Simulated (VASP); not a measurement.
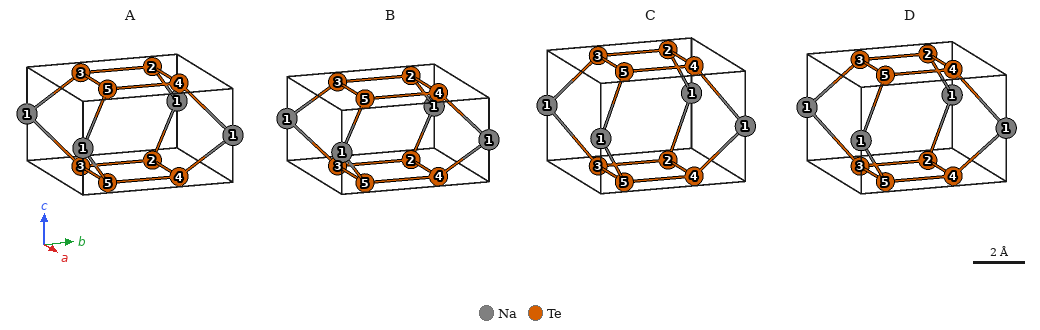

4 geometries from one relaxation of solid NaTe₄ (a generated structure, set up in P4/mmm), in shuffled order. Style: ball-and-stick. Shown: the cell of the calculation, slightly off an axis.

The run lets cell and atoms move.

Level of theory: Kohn-Sham DFT of a periodic cell, PBE with D3(BJ), VASP PAW PBE potentials, recommended (VASP). Settings: plane-wave cutoff 600 eV; k-point mesh 4 × 4 × 6; occupations gaussian; smearing width 0.1 eV; no spin polarisation.

Q: Order the frames from highest to lowest energy.

A: B, A, D, C. They are steps 0, 3, 7, 16, at +1.273 eV per cell of the calculation, +0.357 eV per cell of the calculation, +82.0 meV per cell of the calculation relative to the last. Over 16 geometry steps the energy falls by 1.273 eV per cell of the calculation. The largest force component goes from 1.1 to 0.0062 eV/Å. The pressure goes from 7.22 to 0.07 GPa. The largest moves relative to the cell, 0.072 Å, are those of Te2, Te3, Te4 and Te5. Te3 goes along [1 1 0]. Na stays in place. The drawn cell changes as follows: a = b 6.272 → 6.160 Å (−1.8 %), c 3.446 → 4.528 Å (+31.4 %); the volume changes by +26.8 %. Near-neighbour distances that change, for instance: Te2–Te2 3.446 → 4.528 Å, Na1–Te2 2.808 → 3.192 Å, Te2–Te3 3.136 → 2.978 Å, Te2–Te3 (another image) 3.136 → 3.182 Å. Among the angles between lasting bonds that change: Na1–Te3–Na1 75.7° → 90.4°, Na1–Te3–Te2 56.1° → 60.1°, Na1–Te3–Te2 123.9° → 119.9°. The space group stays P4/mmm (No. 123). The volume changes by over a tenth within one run on a fixed set of plane waves, so the end point should be relaxed again from the new cell. It ran on 1 thread of Intel(R) Xeon(R) Platinum 8559C (Emerald Rapids), with other jobs on the host.

Cost: the PBE+D3(BJ) cell relaxation behind this (5 atoms in its input) took 8.2 min of wall time on one MPI rank of Intel Xeon Platinum 8559C (Emerald Rapids). Command: `mpirun -np 1 vasp_std > vasp.out`. The machine was shared with other jobs, which can slow a run.

A closer look at the VASP input:

The output of the VASP run above holds a warning:

```
Your highest band is occupied at some k-points! Unless you are
performing a calculation for an insulator or semiconductor, without
unoccupied bands, you have included TOO FEW BANDS!! Please increase
the parameter NBANDS in file INCAR to ensure that the highest band
is unoccupied at all k-points. It is always recommended to include
a few unoccupied bands to accelerate the convergence of
molecular-dynamics runs (even for insulators or semiconductors),
since the presence of unoccupied bands improves wavefunction
prediction and helps to suppress 'band-crossings'.
```

With 19 bands the highest one wasn't always empty. A run without an empty band can't tell whether further states should be occupied, and if they should, its results are off.

The run was repeated with this line in the INCAR, and nothing else changed:

```
NBANDS = 27
```

The warning no longer appears.

|  | first run | second run |
| --- | --- | --- |
| relaxed length of the first cell vector (Å) | 6.160 | 6.161 |
| relaxed length of the third cell vector (Å) | 4.528 | 4.557 |

The relaxed cell differs a little between the runs, which may also reflect where each relaxation stopped. The table's cell vectors are those of the input file, which needn't be the axes named or drawn above.

Both runs used VASP 6.6.1, the later one in a build with local bug fixes that don't change this comparison. The second took 10 min on one core of an Intel Xeon 6975P-C, on a shared host.
